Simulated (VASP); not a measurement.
Born-charge calculation, with input and output: C (part 2 of 2)

The same run, continued: C (Fd-3m, 2 atoms in the cell); Kohn-Sham DFT of a periodic cell, PBE, VASP PAW PBE potentials, recommended, no spin polarisation (VASP 6.6.1); cutoff 250 eV, 14×14×14 k-mesh, Gaussian smearing of 0.02 eV. The structure derives from an entry of the Crystallography Open Database.

Geometry of the input (Å; fractional positions):
```
0.0000  1.7245  1.7245
1.7245  -0.0000  1.7245
1.7245  1.7245  -0.0000
C  1.0000  0.0000  -0.0000
C  0.2500  0.2500  0.2500
```

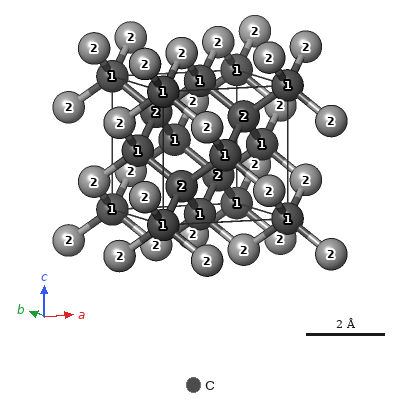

The structure (ball-and-stick view of the cell 4 times as large as that of the calculation, set on its symmetry axes, seen slightly off an axis; neighbours outside the cell are drawn fainter; atoms are numbered from 1 in the order of the input).

**Parts of OUTCAR, continued**
```
 k-point     4 :       0.2143    0.0000    0.0000
  band No.  band energies     occupation
      1     -10.3477      2.00000
      2       5.5697      2.00000
      3       9.7802      2.00000
      4       9.7802      2.00000
      5      19.5318      0.00000
      6      19.5318      0.00000
      7      20.2673      0.00000
      8      27.5696      0.00000

 k-point     5 :       0.2857    0.0000    0.0000
  band No.  band energies     occupation
      1      -9.3107      2.00000
      2       2.8926      2.00000
      3       9.1702      2.00000
      4       9.1702      2.00000
      5      20.4013      0.00000
      6      20.4013      0.00000
      7      20.7937      0.00000
      8      27.9743      0.00000

 [... the levels of 18 k-points are left out ...]

 k-point    24 :       0.2857    0.1429    0.0000
  band No.  band energies     occupation
      1      -9.5014      2.00000
      2       4.8681      2.00000
      3       7.7015      2.00000
      4       8.6670      2.00000
      5      17.8281      0.00000
      6      22.6784      0.00000
      7      22.8763      0.00000
      8      24.7186      0.00000

 [... further k-points ...]

  FORCE on cell =-STRESS in cart. coord.  units (eV):
  Direction    XX          YY          ZZ          XY          YZ          ZX
  --------------------------------------------------------------------------------------
  -------------------------------------------------------------------------------------
  Total       -0.1686094     -0.1686094     -0.1686094     -0.0000000      0.0000000     -0.0000000
  in kB      -26.3366666    -26.3366666    -26.3366666     -0.0000000      0.0000000     -0.0000000
  external PRESSURE =     -26.3366666 kB  Pullay stress =       0.0000000 kB

 VOLUME and BASIS-vectors are now :
 -----------------------------------------------------------------------------
  energy-cutoff  :      250.00
  volume of cell :       10.26
      direct lattice vectors                 reciprocal lattice vectors
     0.000000000  1.724515951  1.724515951    -0.289936431  0.289936431  0.289936431
     1.724515951  0.000000000  1.724515951     0.289936431 -0.289936431  0.289936431
     1.724515951  1.724515951  0.000000000     0.289936431  0.289936431 -0.289936431

 POSITION                                       TOTAL-FORCE (eV/Angst)
 -----------------------------------------------------------------------------------
      0.00000      0.00000      0.00000         0.000000      0.000000      0.000000
      0.86226      0.86226      0.86226        -0.000000     -0.000000     -0.000000
 -----------------------------------------------------------------------------------
    total drift:                               -0.000000     -0.000000     -0.000000

  FREE ENERGIE OF THE ION-ELECTRON SYSTEM (eV)
  ---------------------------------------------------
  free  energy   TOTEN  =       -18.0852051752 eV

  energy  without entropy=      -18.0852051752  energy(sigma->0) =      -18.08520518

 HEAD OF MICROSCOPIC STATIC DIELECTRIC TENSOR (INDEPENDENT PARTICLE, excluding Hartree and local field effects)
 ------------------------------------------------------
           5.729157     0.000000     0.000000
          -0.000000     5.729157     0.000000
          -0.000000     0.000000     5.729157
 ------------------------------------------------------

 Free energy of the ion-electron system (eV)
  ---------------------------------------------------
  ---------------------------------------------------
  free energy    TOTEN  =        -0.13986076 eV

  energy without entropy =       -0.13986076

------------------------ aborting loop because EDIFF is reached ----------------------------------------

--------------------------------------- Ionic step        2  -------------------------------------------

------------------------ aborting loop because EDIFF is reached ----------------------------------------

--------------------------------------- Ionic step        3  -------------------------------------------

------------------------ aborting loop because EDIFF is reached ----------------------------------------

 PIEZOELECTRIC TENSOR FIELD DIRECTION 3  (e Angst)
 -----------------------------------------------------------------------------
    -0.00012  0.00000  0.00000           ( -0.00000 -0.00000  0.00000)
    -0.00000 -0.00012  0.00000           ( -0.00000 -0.00000  0.00000)
     0.00000  0.00000 -0.00010           (  0.00000  0.00000 -0.00001)

 PIEZOELECTRIC TENSOR FIELD DIRECTION 3  (C/m^2)
 -----------------------------------------------------------------------------
    -0.00018  0.00000  0.00000
    -0.00000 -0.00018  0.00000
     0.00000  0.00000 -0.00015

--------------------------------------- Ionic step        4  -------------------------------------------

 Free energy of the ion-electron system (eV)
  ---------------------------------------------------
  ---------------------------------------------------
  free energy    TOTEN  =        -0.10723006 eV

  energy without entropy =       -0.10723006

------------------------ aborting loop because EDIFF is reached ----------------------------------------

 INTERNAL STRAIN TENSOR  FOR ION    1  DIRECTION 1   (eV/Angst):
 -----------------------------------------------------------------------------
     0.00443  0.00000  0.00000
     0.00000 -0.00201  7.06766
     0.00000  7.06766 -0.00201

 MACROSCOPIC STATIC DIELECTRIC TENSOR (including local field effects in DFT)
 ------------------------------------------------------
           5.625670    -0.000000     0.000000
           0.000000     5.625670     0.000000
          -0.000000    -0.000000     5.625670
 ------------------------------------------------------

 PIEZOELECTRIC TENSOR (including local field effects)  for field in x, y, z        (e  Angst)
          XX          YY          ZZ          XY          YZ          ZX
  --------------------------------------------------------------------------------
  x    -0.00000     0.00000     0.00000     0.00000    -0.00000    -0.00000
  y    -0.00000     0.00000     0.00000    -0.00000     0.00000    -0.00000
  z     0.00000     0.00000     0.00000    -0.00000    -0.00000     0.00000

 PIEZOELECTRIC TENSOR (including local field effects)  for field in x, y, z        (C/m^2)
          XX          YY          ZZ          XY          YZ          ZX
  --------------------------------------------------------------------------------
  x    -0.00000     0.00000     0.00000     0.00000    -0.00000    -0.00000
  y    -0.00000     0.00000     0.00000    -0.00000     0.00000    -0.00000
  z     0.00000     0.00000     0.00000    -0.00000    -0.00000     0.00000

 BORN EFFECTIVE CHARGES (including local field effects) (in |e|, cummulative output)
 ---------------------------------------------------------------------------------
 ion    1
    1    -0.00000     0.00000     0.00000
    2     0.00000    -0.00000     0.00000
    3     0.00000     0.00000    -0.00000
 ion    2
    1     0.00000     0.00000     0.00000
    2     0.00000     0.00000     0.00000
    3     0.00000     0.00000     0.00000

 INTERNAL STRAIN TENSOR FOR ION    2 for displacements in x,y,z  (eV/Angst):
          X           Y           Z          XY          YZ          ZX
  --------------------------------------------------------------------------------
  x     0.00000     0.00000     0.00000    -0.00000    -7.06766     0.00000
  y     0.00000    -0.00000     0.00000    -0.00000    -0.00000    -7.06766
  z     0.00000     0.00000     0.00000    -7.06766     0.00000    -0.00000

 SECOND DERIVATIVES (NOT SYMMETRIZED)
 ------------------------------------
               1X          1Y          1Z          2X          2Y          2Z
  1X   -47.573371    0.000000    0.000000   47.573371    0.000000    0.000000
  1Y     0.000000  -47.573371    0.000000    0.000000   47.573371    0.000000
  1Z     0.000000    0.000000  -47.573371    0.000000    0.000000   47.573371
  2X    47.573371    0.000000    0.000000  -47.573371    0.000000    0.000000
  2Y     0.000000   47.573371    0.000000    0.000000  -47.573371    0.000000
  2Z     0.000000    0.000000   47.573371    0.000000    0.000000  -47.573371

 Eigenvectors and eigenvalues of the dynamical matrix
 ----------------------------------------------------

   1 f  =   44.000550 THz   276.463609 2PiTHz 1467.700366 cm-1   181.971571 meV
             X         Y         Z           dx          dy          dz
      0.000000  0.000000  0.000000     0.000000   -0.707107    0.000000
      0.862258  0.862258  0.862258     0.000000    0.707107    0.000000

   2 f  =   44.000550 THz   276.463609 2PiTHz 1467.700366 cm-1   181.971571 meV
             X         Y         Z           dx          dy          dz
      0.000000  0.000000  0.000000    -0.707107    0.000000    0.000000
      0.862258  0.862258  0.862258     0.707107    0.000000    0.000000

   3 f  =   44.000550 THz   276.463609 2PiTHz 1467.700366 cm-1   181.971571 meV
             X         Y         Z           dx          dy          dz
      0.000000  0.000000  0.000000     0.000000    0.000000   -0.707107
      0.862258  0.862258  0.862258     0.000000    0.000000    0.707107

   4 f  =    0.000000 THz     0.000000 2PiTHz    0.000000 cm-1     0.000000 meV
             X         Y         Z           dx          dy          dz
      0.000000  0.000000  0.000000     0.707107    0.000000    0.000000
      0.862258  0.862258  0.862258     0.707107    0.000000    0.000000

   5 f  =    0.000000 THz     0.000000 2PiTHz    0.000000 cm-1     0.000000 meV
             X         Y         Z           dx          dy          dz
      0.000000  0.000000  0.000000     0.000000    0.707107    0.000000
      0.862258  0.862258  0.862258     0.000000    0.707107    0.000000

   6 f  =    0.000000 THz     0.000000 2PiTHz    0.000000 cm-1     0.000000 meV
             X         Y         Z           dx          dy          dz
      0.000000  0.000000  0.000000     0.000000    0.000000    0.707107
      0.862258  0.862258  0.862258     0.000000    0.000000    0.707107

--------------------------------------------------------------------------------------------------------

 MACROSCOPIC STATIC DIELECTRIC TENSOR IONIC CONTRIBUTION
 ------------------------------------------------------
           0.000000     0.000000     0.000000
           0.000000     0.000000     0.000000
           0.000000     0.000000     0.000000
 ------------------------------------------------------

 ELASTIC MODULI CONTR FROM IONIC RELAXATION (kBar)
 Direction    XX          YY          ZZ          XY          YZ          ZX
 --------------------------------------------------------------------------------
 XX          -0.0000     -0.0000     -0.0000      0.0000      0.0000      0.0000
 YY          -0.0000     -0.0000     -0.0000      0.0000      0.0000     -0.0000
 ZZ          -0.0000     -0.0000     -0.0000      0.0000      0.0000      0.0000
 XY           0.0000      0.0000      0.0000   -164.0085      0.0000     -0.0000
 YZ           0.0000      0.0000      0.0000      0.0000   -164.0085      0.0000
 ZX           0.0000     -0.0000      0.0000     -0.0000      0.0000   -164.0085
 --------------------------------------------------------------------------------

 PIEZOELECTRIC TENSOR IONIC CONTR  for field in x, y, z        (C/m^2)
          XX          YY          ZZ          XY          YZ          ZX
  --------------------------------------------------------------------------------
  x     0.00000     0.00000     0.00000    -0.00000    -0.00000     0.00000
  y     0.00000    -0.00000     0.00000    -0.00000    -0.00000    -0.00000
  z     0.00000     0.00000     0.00000    -0.00000     0.00000    -0.00000
```

**CONTCAR**
```
C
   1.00000000000000
     0.0000000000000000    1.7245159514999999    1.7245159514999999
     1.7245159514999999    0.0000000000000000    1.7245159514999999
     1.7245159514999999    1.7245159514999999    0.0000000000000000
  C
     2
Direct
     0.0000000000000000    0.0000000000000000    0.0000000000000000
     0.2500000000000000    0.2500000000000000    0.2500000000000000

  0.00000000E+00  0.00000000E+00  0.00000000E+00
  0.00000000E+00  0.00000000E+00  0.00000000E+00
```

**Results in brief**

```tsv
quantity	value
outcome	converged
space group (tolerance 0.01 Å)	Fd-3m (227)
electrons treated	8
Fermi energy	12.019 eV
gap on the k-point mesh	3.88 eV
ε∞ (xx, yy, zz)	5.63, 5.63, 5.63
wall time	36 s
peak memory	0.14 GiB
```

Hardware used: one MPI rank of Intel Xeon Platinum 8259CL (Skylake/Cascade Lake). The host was shared with other jobs.

Follow-up:

There is a fault in the input of the VASP run above. ENCUT = 250 eV lies below the default cutoff (ENMAX) of the C potential. An incomplete basis shows most in the stress, where it acts as a false pressure (Pulay stress), and so also in a relaxed cell. The usual choice for stresses is about 1.3 times the largest ENMAX.

The run was repeated with this line in the INCAR, and nothing else changed:

```
ENCUT = 520
```

|  | first run | second run |
| --- | --- | --- |
| gap on the k mesh (eV) | 3.88 | 4.36 |
| electronic dielectric constant, mean of the diagonal | 5.63 | 5.71 |
| highest mode of the calculated cell (cm⁻¹) | 1468 | 1433 |

With the change the gap rises by 0.48 eV and the highest mode falls by 35 cm⁻¹ (2.4 %). As far as this setting goes, the second run's values are the better ones. The other settings and the input cell are as before, and weren't tested.

Both runs used VASP 6.6.1, the later one in a build with local bug fixes that don't change this comparison. The second took 57 s on one core of an Intel Xeon 6975P-C, on a shared host.

The run was started with:

```sh
cat potpaw_PBE.64/C/POTCAR > POTCAR
mpirun -np 1 vasp_std > vasp.out
```
